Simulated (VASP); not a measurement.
Geometry relaxation of GeSb₂Te₄ (part 1 of 2)

The run: geometry relaxation of GeSb₂Te₄ (P4/mmm, 7 atoms in the cell). Method and program: Kohn-Sham DFT of a periodic cell, PBE, VASP PAW PBE potentials, recommended, no spin polarisation (VASP 6.6.1).

The structure was built on a prototype by a generator; it need not be a known phase.

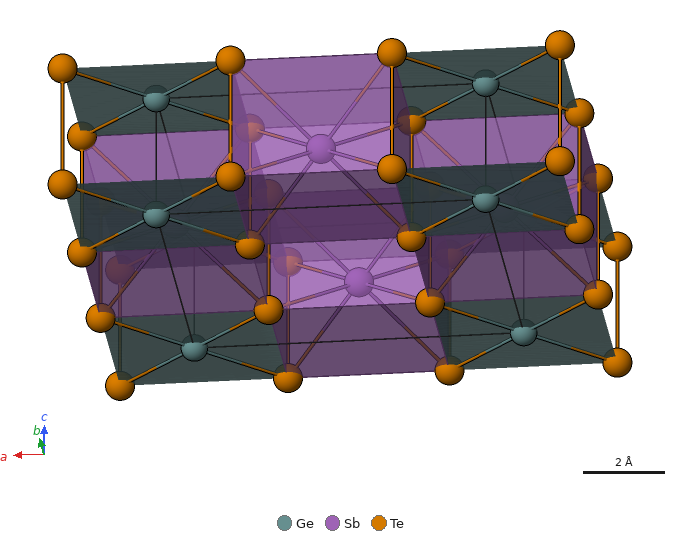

Figure 1. The starting structure (polyhedral view of the cell of the calculation, seen at an oblique angle; polyhedra are completed across the faces of the cell).

Results in brief:

- outcome: converged
- space group (tolerance 0.01 Å): P4/mmm (123)
- electrons treated: 48
- free energy: −24.0122 eV
- Fermi energy: 6.288 eV
- gap on the k-point mesh: none (metallic)
- pressure: 0.00 GPa
- final volume: 216.87 Å³
- largest force (length of the vector) at the end: 0.001 eV/Å
- final cell: a = 8.278 Å, b = 8.278 Å, c = 3.165 Å, α = 90.00°, β = 90.00°, γ = 90.00°
- hardware: 4 threads of Intel Xeon (Granite Rapids), 192 GiB of memory available, shared host
- wall time: 58 s (CPU time 3.7 min)
- peak memory: 0.47 GiB

INCAR:
```
PREC = Accurate
ENCUT = 520
EDIFF = 1E-7
ISMEAR = 0
SIGMA = 0.1
LREAL = False
LASPH = True
NELM = 120
ALGO = Normal
ISIF = 3
LWAVE = False
LCHARG = False
GGA = PE
IBRION = 2
NSW = 60
EDIFFG = -0.005
POTIM = 0.3
KPAR = 4
```

KPOINTS:
```
Automatic mesh
0
Gamma
  4 4 10
```

POSCAR:
```
GeSb2Te4                                
1.0
    8.2773589021      0.0000000000      0.0000000000
   -0.0000000000      8.2773589021     -0.0000000000
    0.0000000000      0.0000000000      3.1658224696
  Ge              Sb              Te            
     1     2     4
Direct
     0.0000000000000000    0.0000000000000000    0.0000000000000000
     0.0000000000000000    0.5000000000000000    0.5000000000000000
     0.5000000000000000    0.0000000000000000    0.5000000000000000
     0.7451471800561360    0.7451471800561360    0.0000000000000000
     0.2548528199438639    0.2548528199438639    0.0000000000000000
     0.7451471800561360    0.2548528199438639    0.0000000000000000
     0.2548528199438639    0.7451471800561360    0.0000000000000000
```

Run as:
```bash
cat potpaw_PBE.64/Ge_d/POTCAR potpaw_PBE.64/Sb/POTCAR potpaw_PBE.64/Te/POTCAR > POTCAR
mpirun -np 4 vasp_std > vasp.out
```

OSZICAR:
```
N       E                     dE             d eps       ncg     rms          rms(c)
DAV:   1     0.381368088413E+03    0.38137E+03   -0.18791E+04  2276   0.197E+03
DAV:   2     0.291229191855E+02   -0.35225E+03   -0.34362E+03  2320   0.461E+02
DAV:   3    -0.204005219668E+02   -0.49523E+02   -0.47103E+02  2396   0.130E+02
DAV:   4    -0.239346541941E+02   -0.35341E+01   -0.33943E+01  2544   0.354E+01
DAV:   5    -0.241629721065E+02   -0.22832E+00   -0.22411E+00  3024   0.777E+00    0.122E+01
DAV:   6    -0.240099379309E+02    0.15303E+00   -0.70189E-01  2632   0.300E+00    0.764E+00
DAV:   7    -0.240126994225E+02   -0.27615E-02   -0.18744E-01  2400   0.247E+00    0.115E+00
DAV:   8    -0.240117505718E+02    0.94885E-03   -0.16994E-02  2588   0.737E-01    0.339E-01
DAV:   9    -0.240118508429E+02   -0.10027E-03   -0.44469E-03  2556   0.340E-01    0.176E-01
DAV:  10    -0.240120119287E+02   -0.16109E-03   -0.11523E-03  2596   0.893E-02    0.505E-02
DAV:  11    -0.240121173563E+02   -0.10543E-03   -0.10065E-03  2436   0.314E-02    0.187E-02
DAV:  12    -0.240121641389E+02   -0.46783E-04   -0.44339E-04  2388   0.188E-02    0.359E-03
DAV:  13    -0.240121898792E+02   -0.25740E-04   -0.24763E-04  2464   0.640E-03    0.234E-03
DAV:  14    -0.240121992627E+02   -0.93835E-05   -0.91414E-05  1920   0.534E-03    0.123E-03
DAV:  15    -0.240122040018E+02   -0.47391E-05   -0.47038E-05  1560   0.180E-03    0.240E-04
DAV:  16    -0.240122058909E+02   -0.18892E-05   -0.18486E-05  1308   0.158E-03    0.239E-04
DAV:  17    -0.240122066134E+02   -0.72246E-06   -0.72042E-06  1284   0.657E-04    0.120E-04
DAV:  18    -0.240122069220E+02   -0.30866E-06   -0.30551E-06  1276   0.502E-04    0.118E-05
DAV:  19    -0.240122071840E+02   -0.26200E-06   -0.26068E-06  1256   0.267E-04    0.249E-05
DAV:  20    -0.240122072796E+02   -0.95572E-07   -0.96358E-07  1224   0.264E-04
   1 F= -.24012207E+02 E0= -.24000619E+02  d E =-.240122E+02
       N       E                     dE             d eps       ncg     rms          rms(c)
DAV:   1    -0.240122357762E+02   -0.28592E-04   -0.50953E-04  2156   0.150E-01    0.311E-02
DAV:   2    -0.240122234002E+02    0.12376E-04   -0.28686E-05  2628   0.463E-02    0.138E-02
DAV:   3    -0.240122190133E+02    0.43868E-05   -0.47804E-06  2556   0.146E-02    0.651E-03
DAV:   4    -0.240122181814E+02    0.83194E-06   -0.26731E-06  2852   0.836E-03    0.250E-03
DAV:   5    -0.240122182516E+02   -0.70154E-07   -0.29173E-07  1740   0.345E-03
   2 F= -.24012218E+02 E0= -.24000625E+02  d E =-.109720E-04
```

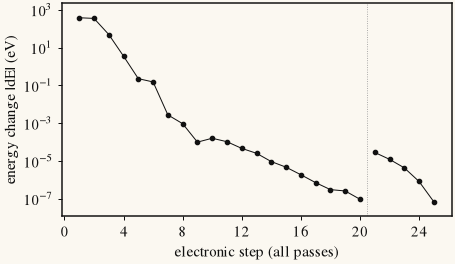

Figure 2. Convergence of the self-consistent field: energy change |dE| against the electronic step. Each stretch between dotted lines is the SCF of one geometry step of a relaxation. The 2 ionic steps take 5 to 20 electronic steps each.

Parts of OUTCAR:
```
PREC = Accurate
   ENCUT = 520
   EDIFF = 1E-7
   ISMEAR = 0
   LREAL = False
   LASPH = True
   NELM = 120
   ISIF = 3
   GGA = PE
   IBRION = 2
   NSW = 60
   EDIFFG = -0.005
   POTIM = 0.3

 ion  position               nearest neighbor table
   1  0.000  0.000  0.000-   4 2.98   5 2.98   6 2.98   7 2.98
   2  0.000  0.500  0.500-   4 3.33   5 3.33   6 3.33   7 3.33   4 3.33   5 3.33   6 3.33   7 3.33

   3  0.500  0.000  0.500-   4 3.33   5 3.33   6 3.33   7 3.33   4 3.33   5 3.33   6 3.33   7 3.33

   4  0.745  0.745  0.000-   1 2.98   2 3.33   3 3.33   2 3.33   3 3.33
   5  0.255  0.255  0.000-   1 2.98   2 3.33   3 3.33   2 3.33   3 3.33
   6  0.745  0.255  0.000-   1 2.98   2 3.33   3 3.33   2 3.33   3 3.33
   7  0.255  0.745  0.000-   1 2.98   2 3.33   3 3.33   2 3.33   3 3.33

  LATTYP: Found a simple tetragonal cell.
 ALAT       =     8.2773589021
 C/A-ratio  =     0.3824677058

  Lattice vectors:

 A1 = (   8.2773589021,   0.0000000000,   0.0000000000)
 A2 = (   0.0000000000,   8.2773589021,   0.0000000000)
 A3 = (   0.0000000000,   0.0000000000,   3.1658224696)

Analysis of symmetry for initial positions (statically):
=====================================================================
 Subroutine PRICEL returns:
 Original cell was already a primitive cell.

 Routine SETGRP: Setting up the symmetry group for a
 simple tetragonal supercell.

 Subroutine GETGRP returns: Found 16 space group operations
 (whereof 16 operations were pure point group operations)
 out of a pool of 16 trial point group operations.

The static configuration has the point symmetry D_4h.

Analysis of symmetry for dynamics (positions and initial velocities):
=====================================================================
 Subroutine PRICEL returns:
 Original cell was already a primitive cell.

 Routine SETGRP: Setting up the symmetry group for a
 simple tetragonal supercell.

 Subroutine GETGRP returns: Found 16 space group operations
 (whereof 16 operations were pure point group operations)
 out of a pool of 16 trial point group operations.

The dynamic configuration has the point symmetry D_4h.

 Subroutine INISYM returns: Found 16 space group operations
 (whereof 16 operations are pure point group operations),
 and found     1 'primitive' translations

----------------------------------------------------------------------------------------

                                     Primitive cell

  volume of cell :     216.9053

  direct lattice vectors                    reciprocal lattice vectors
     8.277358902  0.000000000  0.000000000     0.120811482  0.000000000  0.000000000
     0.000000000  8.277358902  0.000000000     0.000000000  0.120811482  0.000000000
     0.000000000  0.000000000  3.165822470     0.000000000  0.000000000  0.315873682

  length of vectors
     8.277358902  8.277358902  3.165822470     0.120811482  0.120811482  0.315873682

  position of ions in fractional coordinates (direct lattice)
     0.000000000  0.000000000  0.000000000
     0.000000000  0.500000000  0.500000000
     0.500000000  0.000000000  0.500000000
     0.745147180  0.745147180  0.000000000
     0.254852820  0.254852820  0.000000000
     0.745147180  0.254852820  0.000000000
     0.254852820  0.745147180  0.000000000

  ion indices of the primitive-cell ions
   primitive index   ion index
                 1           1
                 2           2
                 3           3
                 4           4
                 5           5
                 6           6
                 7           7

----------------------------------------------------------------------------------------

 KPOINTS: Automatic mesh

Automatic generation of k-mesh.
 Grid dimensions read from file:
 generate k-points for:    4    4   10

 Generating k-lattice:

  Cartesian coordinates                     Fractional coordinates (reciprocal lattice)
     0.030202871  0.000000000  0.000000000     0.250000000  0.000000000  0.000000000
     0.000000000  0.030202871  0.000000000     0.000000000  0.250000000  0.000000000
     0.000000000  0.000000000  0.031587368     0.000000000  0.000000000  0.100000000

  Length of vectors
     0.030202871  0.030202871  0.031587368

  Shift w.r.t. Gamma in fractional coordinates (k-lattice)
     0.000000000  0.000000000  0.000000000

 Subroutine IBZKPT returns following result:
 ===========================================

 Found     36 irreducible k-points:

 Following reciprocal coordinates:
            Coordinates               Weight
  0.000000  0.000000  0.000000      1.000000
  0.250000  0.000000  0.000000      4.000000
  0.500000  0.000000  0.000000      2.000000
  0.250000  0.250000  0.000000      4.000000
  0.500000  0.250000  0.000000      4.000000
  0.500000  0.500000  0.000000      1.000000
  0.000000  0.000000  0.100000      2.000000
  0.250000  0.000000  0.100000      8.000000
  0.500000  0.000000  0.100000      4.000000
  0.250000  0.250000  0.100000      8.000000
  0.500000  0.250000  0.100000      8.000000
  0.500000  0.500000  0.100000      2.000000
  0.000000  0.000000  0.200000      2.000000
  0.250000  0.000000  0.200000      8.000000
  0.500000  0.000000  0.200000      4.000000
  0.250000  0.250000  0.200000      8.000000
  0.500000  0.250000  0.200000      8.000000
  0.500000  0.500000  0.200000      2.000000
  0.000000  0.000000  0.300000      2.000000
  0.250000  0.000000  0.300000      8.000000
  0.500000  0.000000  0.300000      4.000000
  0.250000  0.250000  0.300000      8.000000
  0.500000  0.250000  0.300000      8.000000
  0.500000  0.500000  0.300000      2.000000
 [... further k-points ...]
   k-points           NKPTS =     36   k-points in BZ     NKDIM =     36   number of bands    NBANDS=     28
   number of dos      NEDOS =    301   number of ions     NIONS =      7
   total plane-waves  NPLWV =  98304
   dimension x,y,z NGX =    64 NGY =   64 NGZ =   24
   dimension x,y,z NGXF=   128 NGYF=  128 NGZF=   48
   ions per type =               1   2   4
   NGX,Y,Z   is equivalent  to a cutoff of  12.85, 12.85, 12.60 a.u.
   NGXF,Y,Z  is equivalent  to a cutoff of  25.71, 25.71, 25.21 a.u.
 SYSTEM =  unknown system
   PREC   = accura    normal or accurate (medium, high low for compatibility)
   ISTART =      0    job   : 0-new  1-cont  2-samecut
   ICHARG =      2    charge: 1-file 2-atom 10-const
   ISPIN  =      1    spin polarized calculation?
   LNONCOLLINEAR =      F non collinear calculations
   LSORBIT =      F    spin-orbit coupling
   LASPH  =      T    aspherical Exc in radial PAW
   ENCUT  =  520.0 eV  38.22 Ry    6.18 a.u.  15.39 15.39  5.89*2*pi/ulx,y,z
   NELM   =    120;   NELMIN=  2; NELMDL= -5     # of ELM steps
   EDIFF  = 0.1E-06   stopping-criterion for ELM
   LREAL  =      F    real-space projection
   EDIFFG = -.5E-02   stopping-criterion for IOM
   NSW    =     60    number of steps for IOM
   IBRION =      2    ionic relax: 0-MD 1-quasi-New 2-CG
   NFREE  =      1    steps in history (QN), initial steepest desc. (CG)
   ISIF   =      3    stress and relaxation
   ISYM   =      2    0-nonsym 1-usesym 2-fastsym
   POTIM  = 0.3000    time-step for ionic-motion
   TEBEG  =    0.0;   TEEND  =   0.0 temperature during run
   PSTRESS=    0.0 pullay stress
   NELECT =      48.0000    total number of electrons
   NUPDOWN=      -1.0000    fix difference up-down
   EMIN   =  10.00;   EMAX   =-10.00  energy-range for DOS
   EFERMI =   0.00;   METHOD = LEGACY
   ISMEAR =     0;   SIGMA  =   0.10  broadening in eV -4-tet -1-fermi 0-gaus
   EFERMI_NEDOS =   21; number of points for ismear=-14 and -15
   IALGO  =     38    algorithm
   IMIX   =      4    mixing-type and parameters
     AMIX     =   0.40;   BMIX     =  1.00
     AMIX_MAG =   1.60;   BMIX_MAG =  1.00
  volume/ion in A,a.u.               =      30.99       209.11
  Fermi-wavevector in a.u.,A,eV,Ry     =   0.990220  1.871245 13.341008  0.980536
  Thomas-Fermi vector in A             =   2.121875
   LORBIT       =      0    0 simple, 1 ext, 2 COOP (PROOUT), +10 PAW based schemes
   GGA     = PE    functional components
   LHFCALC =     F    Hartree Fock is set to
   AEXX    =    0.0000 exact exchange contribution
   IVDW    =     0    specifies the selected vdW correction
   LEPSILON=     F    determine dielectric tensor
   LRPA    =     F    only Hartree local field effects (RPA)
 conjugate gradient relaxation of ions
 non-spin polarized calculation
 Gauss-broadening in eV      SIGMA  =   0.10
  energy-cutoff  :      520.00
  volume of cell :      216.91
 maximum number of plane-waves:      5892
 NGX is ok and might be reduce to    64
   NGX = 31   NGY = 31   NGZ = 11

--------------------------------------- Ionic step        1  -------------------------------------------

 number of electron      48.0000016 magnetization

 Free energy of the ion-electron system (eV)
  ---------------------------------------------------
  ext. energy  EPLUGINS =         0.00000000
  ---------------------------------------------------
  free energy    TOTEN  =       -24.01220728 eV

  energy without entropy =      -23.98903088  energy(sigma->0) =      -24.00061908

------------------------ aborting loop because EDIFF is reached ----------------------------------------
```

(Continued in part 2 of 2.)

A second look at the settings:

There is a warning in the output of the VASP run above:

```
Your highest band is occupied at some k-points! Unless you are
performing a calculation for an insulator or semiconductor, without
unoccupied bands, you have included TOO FEW BANDS!! Please increase
the parameter NBANDS in file INCAR to ensure that the highest band
is unoccupied at all k-points. It is always recommended to include
a few unoccupied bands to accelerate the convergence of
molecular-dynamics runs (even for insulators or semiconductors),
since the presence of unoccupied bands improves wavefunction
prediction and helps to suppress 'band-crossings'.
```

With 28 bands the highest one wasn't always empty. A run without an empty band can't tell whether further states should be occupied, and if they should, its results are off.

So the calculation was run again with this line in the INCAR, and nothing else changed:

```
NBANDS = 40
```

The warning no longer appears.

|  | first run | second run |
| --- | --- | --- |
| energy per atom, σ → 0 (eV) | -3.4287 | -3.4286 |
| relaxed volume per atom (Å³) | 30.98 | 30.98 |
| relaxed length of the first cell vector (Å) | 8.278 | 8.278 |
| relaxed length of the third cell vector (Å) | 3.165 | 3.165 |

Here the values hardly move, which could only be known by checking.

Both runs used VASP 6.6.1, the later one in a build with local bug fixes. The second took 6.3 min on one core of an Intel Xeon Platinum 8259CL, on a shared host.
